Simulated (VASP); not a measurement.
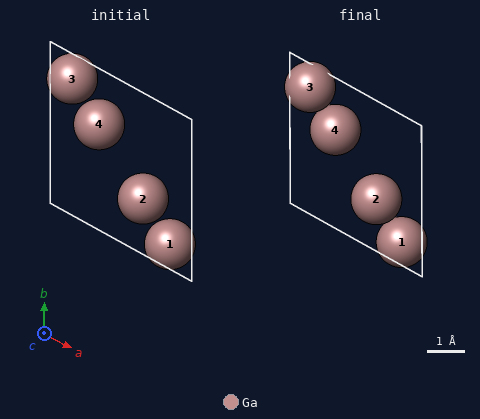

The structure of a crystal of Ga (set up in Cmce) before (left) and after (right) a relaxation, at one scale.

The picture is a spheres-only view of the cell of the calculation, seen along the c axis.

The run lets cell and atoms move.

Theory: VASP, Kohn-Sham DFT of a periodic cell, PBE, VASP PAW PBE potentials, recommended.

The input:
```
ALGO = Normal
EDIFF = 1E-7
EDIFFG = -0.002
ENCUT = 200
GGA = PE
IBRION = 2
ISIF = 3
ISMEAR = 0
LASPH = True
LCHARG = False
LREAL = False
LWAVE = False
NELM = 60
NSW = 80
PREC = Accurate
SIGMA = 0.1
```

Launched with:
```bash
cat potpaw_PBE.64/Ga_d/POTCAR > POTCAR
mpirun -np 1 vasp_std > vasp.out
```

What changed between the two?

After 22 geometry steps the energy has fallen by 760 meV per atom. The largest force component goes from 0.025 to 0.00055 eV/Å. The pressure goes from −64.42 to 0.00 GPa. The largest moves relative to the cell, 0.010 Å, are those of Ga1, Ga2, Ga3 and Ga4. Ga1 goes roughly along [1 −1 3]. Cell: a = b 4.448 → 4.154 Å (−6.6 %), c 4.524 → 4.212 Å (−6.9 %), γ 118.9° → 119.4°. Volume −19.2 %. Near-neighbour distances that change, for instance: Ga1–Ga4 2.730 → 2.523 Å, Ga1–Ga3 2.788 → 2.601 Å, Ga1–Ga2 2.691 → 2.513 Å, Ga1–Ga3 (another image) 2.484 → 2.324 Å. The space group stays Cmce (No. 64). At step 1 the optimiser overshot: the energy rose above the start, and the next steps came back. The volume changes by over a tenth within one run on a fixed set of plane waves, so the end point should be relaxed again from the new cell.

The PBE cell relaxation behind this (4 atoms in its input) took 30 min of wall time on one MPI rank of AMD EPYC 7R13 (Zen 3). The host was shared with other jobs.

Checking the settings:

A setting needs another look in the VASP run above. ENCUT = 200 eV lies below the default cutoff (ENMAX) of the Ga_d potential. An incomplete basis shows most in the stress, where it acts as a false pressure (Pulay stress), and so also in a relaxed cell. The usual choice for stresses is about 1.3 times the largest ENMAX.

The run was repeated with this line in the INCAR, and nothing else changed:

```
ENCUT = 380
```

|  | first run | second run |
| --- | --- | --- |
| relaxed volume per atom (Å³) | 15.83 | 20.18 |
| relaxed length of the first cell vector (Å) | 4.154 | 4.488 |
| relaxed length of the third cell vector (Å) | 4.212 | 4.578 |

With the change the relaxed volume per atom grows by 4.35 Å³ (27 %). As far as this setting goes, the second run's values are the better ones. The other settings and the input cell are as before, and weren't tested.

Both runs used VASP 6.6.1, the later one in a build with local bug fixes that don't change this comparison. The second took 32 min on one core of an Intel Xeon Platinum 8375C, on a shared host.
